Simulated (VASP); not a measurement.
# BN: geometry relaxation (part 3 of 3)

The same run, continued: BN (4 atoms in the cell); Kohn-Sham DFT of a periodic cell, PBE with D3(BJ), VASP PAW PBE potentials, recommended, no spin polarisation (VASP 6.6.1); cutoff 250 eV, 15×15×6 k-mesh, Gaussian smearing of 0.02 eV. The structure derives from an entry of the Crystallography Open Database.

Geometry of the input (Å; fractional positions):
```
2.3522  0.0000  -0.0000
-1.1761  2.0370  -0.0000
0.0000  -0.0000  4.6111
B  0.3333  0.6667  0.2500
B  0.6667  0.3333  0.7500
N  0.3333  0.6667  0.7500
N  0.6667  0.3333  0.2500
```

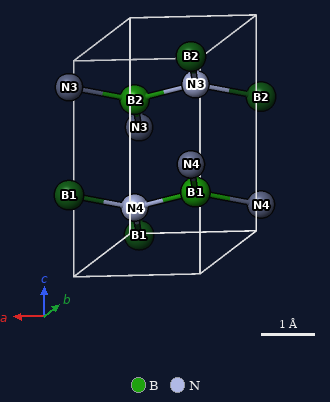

Fig. 1: The geometry at step 4, counting from 0 (ball-and-stick view of the cell of the calculation, seen at an oblique angle; neighbours outside the cell are drawn fainter; atoms are numbered from 1 in the order of the input).

Trajectory as extended XYZ, continued
```
4
Lattice="2.4025 -0.0000 0.0000 -1.2013 2.0806 0.0000 0.0000 0.0000 4.4198" Properties=species:S:1:pos:R:3:forces:R:3 step=3 energy=-33.08931
B     0.0000    1.3871    1.1050    0.0000   0.0000   0.0000
B     1.2013    0.6935    3.3149    0.0000   0.0000   0.0000
N     0.0000    1.3871    3.3149    0.0000   0.0000   0.0000
N     1.2013    0.6935    1.1050    0.0000   0.0000   0.0000
4
Lattice="2.4016 -0.0000 0.0000 -1.2008 2.0798 0.0000 0.0000 0.0000 4.4233" Properties=species:S:1:pos:R:3:forces:R:3 step=4 energy=-33.08933
B     0.0000    1.3865    1.1058    0.0000   0.0000   0.0000
B     1.2008    0.6933    3.3175    0.0000   0.0000   0.0000
N     0.0000    1.3865    3.3175    0.0000   0.0000   0.0000
N     1.2008    0.6933    1.1058    0.0000   0.0000   0.0000
4
Lattice="2.4019 -0.0000 0.0000 -1.2009 2.0801 0.0000 0.0000 0.0000 4.4221" Properties=species:S:1:pos:R:3:forces:R:3 step=5 energy=-33.08933
B     0.0000    1.3867    1.1055    0.0000   0.0000   0.0000
B     1.2009    0.6934    3.3166    0.0000   0.0000   0.0000
N     0.0000    1.3867    3.3166    0.0000   0.0000   0.0000
N     1.2009    0.6934    1.1055    0.0000   0.0000   0.0000
```

Summary

```tsv
quantity	value
outcome	converged
space group (tolerance 0.01 Å)	P6₃/mmc (194)
electrons treated	16
free energy	−33.0893 eV
dispersion energy	−0.8978 eV
Fermi energy	8.708 eV
gap on the k-point mesh	3.55 eV
pressure	0.47 GPa
final volume	22.09 Å³
largest force (length of the vector) at the end	under 0.001 eV/Å
final cell	a = 2.402 Å, b = 2.402 Å, c = 4.422 Å, α = 90.00°, β = 90.00°, γ = 120.00°
wall time	24 s
peak memory	0.13 GiB
```

Hardware: one MPI rank of Intel Xeon Platinum 8488C (Sapphire Rapids). The host was shared with other jobs.

Checking the settings:

A setting needs another look in the VASP run above. ENCUT = 250 eV lies below the default cutoff (ENMAX) of the N potential. An incomplete basis shows most in the stress, where it acts as a false pressure (Pulay stress), and so also in a relaxed cell. The usual choice for stresses is about 1.3 times the largest ENMAX.

So the calculation was run again with this line in the INCAR, and nothing else changed:

```
ENCUT = 520
```

|  | first run | second run |
| --- | --- | --- |
| volume per atom, which ISIF = 4 holds fixed (Å³) | 5.52 | 5.52 |
| relaxed length of the first cell vector (Å) | 2.402 | 2.420 |
| relaxed length of the third cell vector (Å) | 4.422 | 4.356 |
| gap on the k mesh (eV) | 3.55 | 3.53 |

With the change the third cell vector shrinks by 0.066 Å (1.5 %) and the first cell vector grows by 0.018 Å (0.7 %). As far as this setting goes, the second run's values are the better ones. But the second run ends far from its input cell, whose plane waves it kept, so it should be relaxed again from there. The other settings and the input cell are as before, and weren't tested.

Both runs used VASP 6.6.1, the later one in a build with local bug fixes that don't change this comparison. The second took 64 s on one core of an Intel Xeon 6975P-C, on a shared host.

Launch command:

```sh
cat potpaw_PBE.64/B/POTCAR potpaw_PBE.64/N/POTCAR > POTCAR
mpirun -np 1 vasp_std > vasp.out
```
